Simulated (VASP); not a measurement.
Run report: BN, dielectric calculation (part 2 of 2)

BN (P6₃/mmc, 4 atoms in the cell); Kohn-Sham DFT of a periodic cell, PBE with D3(BJ), VASP PAW PBE potentials, recommended, no spin polarisation (VASP 6.6.1); cutoff 250 eV, 15×15×6 k-mesh, Gaussian smearing of 0.02 eV. The structure derives from an entry of the Crystallography Open Database.

Geometry of the input (Å; fractional positions):
```
2.4273  0.0000  0.0000
-1.2136  2.1021  -0.0000
-0.0000  -0.0000  4.7583
B  0.3333  0.6667  0.2500
B  0.6667  0.3333  0.7500
N  0.3333  0.6667  0.7500
N  0.6667  0.3333  0.2500
```

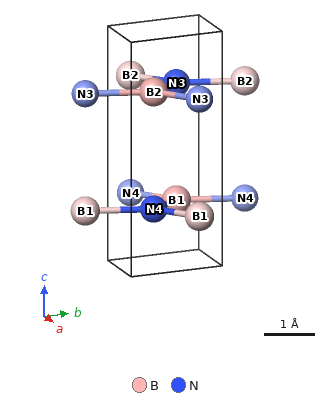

**Figure 1.** The structure as given in the input (ball-and-stick view of the cell of the calculation, seen slightly off an axis; neighbours outside the cell are drawn fainter; atoms are numbered from 1 in the order of the input). An atom can appear more than once, as a periodic image.

### Parts of OUTCAR, continued
```
 NGX is ok and might be reduce to    14
   NGX =  7   NGY =  7   NGZ = 13

--------------------------------------- Ionic step        1  -------------------------------------------

 number of electron      16.0000009 magnetization

 E-fermi :   7.0092     XC(G=0): -12.4902

 val. band max:        6.9008004389   @ k =   0.2000   0.2000   0.0000
 cond. band min:      10.6115249647   @ k =   0.4667   0.0667   0.3333
 fundamental gap:      3.7107245258
 Fermi energy:         7.0091585809

 k-point     1 :       0.0000    0.0000    0.0000
  band No.  band energies     occupation
      1     -13.6121      2.00000
      2     -11.3010      2.00000
      3      -2.8440      2.00000
      4       4.8376      2.00000
      5       4.8376      2.00000
      6       5.1340      2.00000
      7       5.1691      2.00000
      8       5.1692      2.00000
      9      15.6269      0.00000
     10      17.9601      0.00000
     11      17.9601      0.00000
     12      19.0609      0.00000

 k-point     2 :       0.0667    0.0000    0.0000
  band No.  band energies     occupation
      1     -13.5118      2.00000
      2     -11.2174      2.00000
      3      -2.7083      2.00000
      4       4.4983      2.00000
      5       4.6473      2.00000
      6       5.0159      2.00000
      7       5.0732      2.00000
      8       5.2404      2.00000
      9      15.8073      0.00000
     10      17.8382      0.00000
     11      18.3996      0.00000
     12      19.1069      0.00000

 k-point     3 :       0.1333   -0.0000    0.0000
  band No.  band energies     occupation
      1     -13.2161      2.00000
      2     -10.9757      2.00000
      3      -2.3128      2.00000
      4       3.2242      2.00000
      5       3.9787      2.00000
      6       4.1342      2.00000
      7       4.7021      2.00000
      8       5.5232      2.00000
      9      16.2228      0.00000
     10      17.4640      0.00000
     11      17.9512      0.00000
     12      19.2188      0.00000

 k-point     4 :       0.2000    0.0000    0.0000
  band No.  band energies     occupation
      1     -12.7351      2.00000
      2     -10.5886      2.00000
      3      -1.7234      2.00000
      4       1.6649      2.00000
      5       2.5717      2.00000
      6       3.4344      2.00000
      7       4.0569      2.00000
      8       5.9421      2.00000
      9      16.2231      0.00000
     10      16.6700      0.00000
     11      17.0109      0.00000
     12      19.5870      0.00000

 k-point     5 :       0.2667   -0.0000    0.0000
  band No.  band energies     occupation
      1     -12.0832      2.00000
      2     -10.0846      2.00000
      3      -0.8503      2.00000
      4       0.0157      2.00000
      5       1.0425      2.00000
      6       2.7569      2.00000
      7       3.4288      2.00000
      8       6.4286      2.00000
      9      14.3349      0.00000
     10      16.5953      0.00000
     11      17.0510      0.00000
     12      18.7007      0.00000

 [... the levels of 18 k-points are left out ...]

 k-point    24 :       0.4000    0.2000    0.0000
  band No.  band energies     occupation
      1      -9.1170      2.00000
      2      -8.6401      2.00000
      3      -3.1418      2.00000
      4      -2.4574      2.00000
      5      -0.4004      2.00000
      6       0.4599      2.00000
      7       3.3770      2.00000
      8       5.6864      2.00000
      9      12.2961      0.00000
     10      14.7619      0.00000
     11      17.6398      0.00000
     12      19.2043      0.00000

 [... further k-points ...]

  FORCE on cell =-STRESS in cart. coord.  units (eV):
  Direction    XX          YY          ZZ          XY          YZ          ZX
  --------------------------------------------------------------------------------------
  -------------------------------------------------------------------------------------
  Total      -1.54521    -1.54521    -5.00506     0.00000    -0.00000     0.00000
  in kB    -101.96940  -101.96940  -330.28730     0.00000    -0.00000     0.00000
  external pressure =     -178.08 kB  Pullay stress =        0.00 kB

 VOLUME and BASIS-vectors are now :
 -----------------------------------------------------------------------------
  energy-cutoff  :      250.00
  volume of cell :       24.28
      direct lattice vectors                 reciprocal lattice vectors
     2.427286147  0.000000000  0.000000000     0.411982741  0.237858347  0.000000000
    -1.213643074  2.102091462  0.000000000     0.000000000  0.475716694  0.000000000
     0.000000000  0.000000000  4.758338748     0.000000000  0.000000000  0.210157379

 POSITION                                       TOTAL-FORCE (eV/Angst)
 -----------------------------------------------------------------------------------
     -0.00000      1.40139      1.18958         0.000000     -0.000000      0.000000
      1.21364      0.70070      3.56875        -0.000000      0.000000      0.000000
     -0.00000      1.40139      3.56875        -0.000000     -0.000000      0.000000
      1.21364      0.70070      1.18958        -0.000000      0.000000      0.000000
 -----------------------------------------------------------------------------------
    total drift:                               -0.000002      0.000001      0.000000

  FREE ENERGIE OF THE ION-ELECTRON SYSTEM (eV)
  ---------------------------------------------------
  free  energy   TOTEN  =       -34.2369429095 eV

  energy  without entropy=      -34.2369429095  energy(sigma->0) =      -34.23694291

 HEAD OF MICROSCOPIC STATIC DIELECTRIC TENSOR (INDEPENDENT PARTICLE, excluding Hartree and local field effects)
 ------------------------------------------------------
           5.812638    -0.000000     0.000000
           0.000000     5.812638     0.000000
           0.000000    -0.000000     6.714235
 ------------------------------------------------------

 Free energy of the ion-electron system (eV)
  ---------------------------------------------------
  ---------------------------------------------------
  free energy    TOTEN  =        -0.33413024 eV

  energy without entropy =       -0.33413024

------------------------ aborting loop because EDIFF is reached ----------------------------------------

 Edisp (eV)   -0.84209

 E8    (eV) :    -0.2504

--------------------------------------- Ionic step        2  -------------------------------------------

------------------------ aborting loop because EDIFF is reached ----------------------------------------

 Edisp (eV)   -0.84209

 E8    (eV) :    -0.2504

--------------------------------------- Ionic step        3  -------------------------------------------

 Free energy of the ion-electron system (eV)
  ---------------------------------------------------
  ---------------------------------------------------
  free energy    TOTEN  =        -0.39696646 eV

  energy without entropy =       -0.39696646

------------------------ aborting loop because EDIFF is reached ----------------------------------------

 Edisp (eV)   -0.84209

 E8    (eV) :    -0.2504

 PIEZOELECTRIC TENSOR FIELD DIRECTION 3  (e Angst)
 -----------------------------------------------------------------------------
    -0.00468  0.00000  0.00000           ( -0.00000  0.00000  0.00000)
     0.00000 -0.00468  0.00000           (  0.00000 -0.00000  0.00000)
     0.00000  0.00000  0.01197           (  0.00000  0.00000  0.00000)

 PIEZOELECTRIC TENSOR FIELD DIRECTION 3  (C/m^2)
 -----------------------------------------------------------------------------
    -0.00309  0.00000  0.00000
     0.00000 -0.00309  0.00000
     0.00000  0.00000  0.00790

 MACROSCOPIC STATIC DIELECTRIC TENSOR (including local field effects in DFT)
 ------------------------------------------------------
           5.694284     0.000000     0.000000
          -0.000000     5.694284    -0.000000
          -0.000000    -0.000000     6.611700
 ------------------------------------------------------

 PIEZOELECTRIC TENSOR (including local field effects)  for field in x, y, z        (e  Angst)
          XX          YY          ZZ          XY          YZ          ZX
  --------------------------------------------------------------------------------
  x     0.00000     0.00000     0.00000     0.00000     0.00000     0.00000
  y     0.00000     0.00000     0.00000     0.00000     0.00000     0.00000
  z     0.00000     0.00000     0.00000     0.00000     0.00000     0.00000

 PIEZOELECTRIC TENSOR (including local field effects)  for field in x, y, z        (C/m^2)
          XX          YY          ZZ          XY          YZ          ZX
  --------------------------------------------------------------------------------
  x     0.00000     0.00000     0.00000     0.00000     0.00000     0.00000
  y     0.00000     0.00000     0.00000     0.00000     0.00000     0.00000
  z     0.00000     0.00000     0.00000     0.00000     0.00000     0.00000

 BORN EFFECTIVE CHARGES (including local field effects) (in |e|, cummulative output)
 ---------------------------------------------------------------------------------
 ion    1
    1     2.56070     0.00000     0.00000
    2     0.00000     2.56070     0.00000
    3     0.00000     0.00000     2.44945
 ion    2
    1     2.56070     0.00000     0.00000
    2     0.00000     2.56070     0.00000
    3    -0.00000     0.00000     2.44945
 ion    3
    1    -2.56070     0.00000     0.00000
    2    -0.00000    -2.56070     0.00000
    3     0.00000     0.00000    -2.44945
 ion    4
    1    -2.56070     0.00000     0.00000
    2    -0.00000    -2.56070     0.00000
    3     0.00000     0.00000    -2.44945
```

### CONTCAR
```
BN
   1.00000000000000
     2.4272861471999998    0.0000000000000000    0.0000000000000000
    -1.2136430735999999    2.1020914615000001    0.0000000000000000
     0.0000000000000000    0.0000000000000000    4.7583387477999999
  B               N
     2     2
Direct
     0.3333333300000021    0.6666666699999979    0.2500000000000000
     0.6666666699999979    0.3333333300000021    0.7500000000000000
     0.3333333300000021    0.6666666699999979    0.7500000000000000
     0.6666666699999979    0.3333333300000021    0.2500000000000000

  0.00000000E+00  0.00000000E+00  0.00000000E+00
  0.00000000E+00  0.00000000E+00  0.00000000E+00
  0.00000000E+00  0.00000000E+00  0.00000000E+00
  0.00000000E+00  0.00000000E+00  0.00000000E+00
```

### Key numbers

| quantity | value |
| --- | --- |
| outcome | converged |
| space group (tolerance 0.01 Å) | P6₃/mmc (194) |
| electrons treated | 16 |
| dispersion energy | −0.8421 eV |
| gap on the k-point mesh | 3.71 eV |
| ε∞ (xx, yy, zz) | 5.69, 5.69, 6.61 |
| wall time | 80 s (CPU time 5.3 min) |
| peak memory | 0.15 GiB |

Hardware: 4 MPI ranks of AMD EPYC 7R43 (Zen 3). The host was shared with other jobs.

Checking the settings:

There is a fault in the input of the VASP run above. ENCUT = 250 eV lies below the default cutoff (ENMAX) of the N potential. An incomplete basis shows most in the stress, where it acts as a false pressure (Pulay stress), and so also in a relaxed cell. The usual choice for stresses is about 1.3 times the largest ENMAX.

So the calculation was run again with this line in the INCAR, all else as before:

```
ENCUT = 520
```

|  | first run | second run |
| --- | --- | --- |
| gap on the k mesh (eV) | 3.71 | 3.79 |
| electronic dielectric constant, mean of the diagonal | 6.00 | 5.89 |
| largest Born charge in size, mean of the diagonal (e) | 2.52 | 2.60 |

With the change the largest Born charge rises by 0.08 e and the dielectric constant falls by 0.11 (1.8 %). As far as this setting goes, the second run's values are the better ones. The other settings and the input cell are as before, and weren't tested.

Both runs used VASP 6.6.1, the later one in a build with local bug fixes that don't change this comparison. The second took 238 s on one core of an Intel Xeon Platinum 8375C, on a shared host.

Launch command:

```sh
cat potpaw_PBE.64/B/POTCAR potpaw_PBE.64/N/POTCAR > POTCAR
mpirun -np 4 vasp_std > vasp.out
```
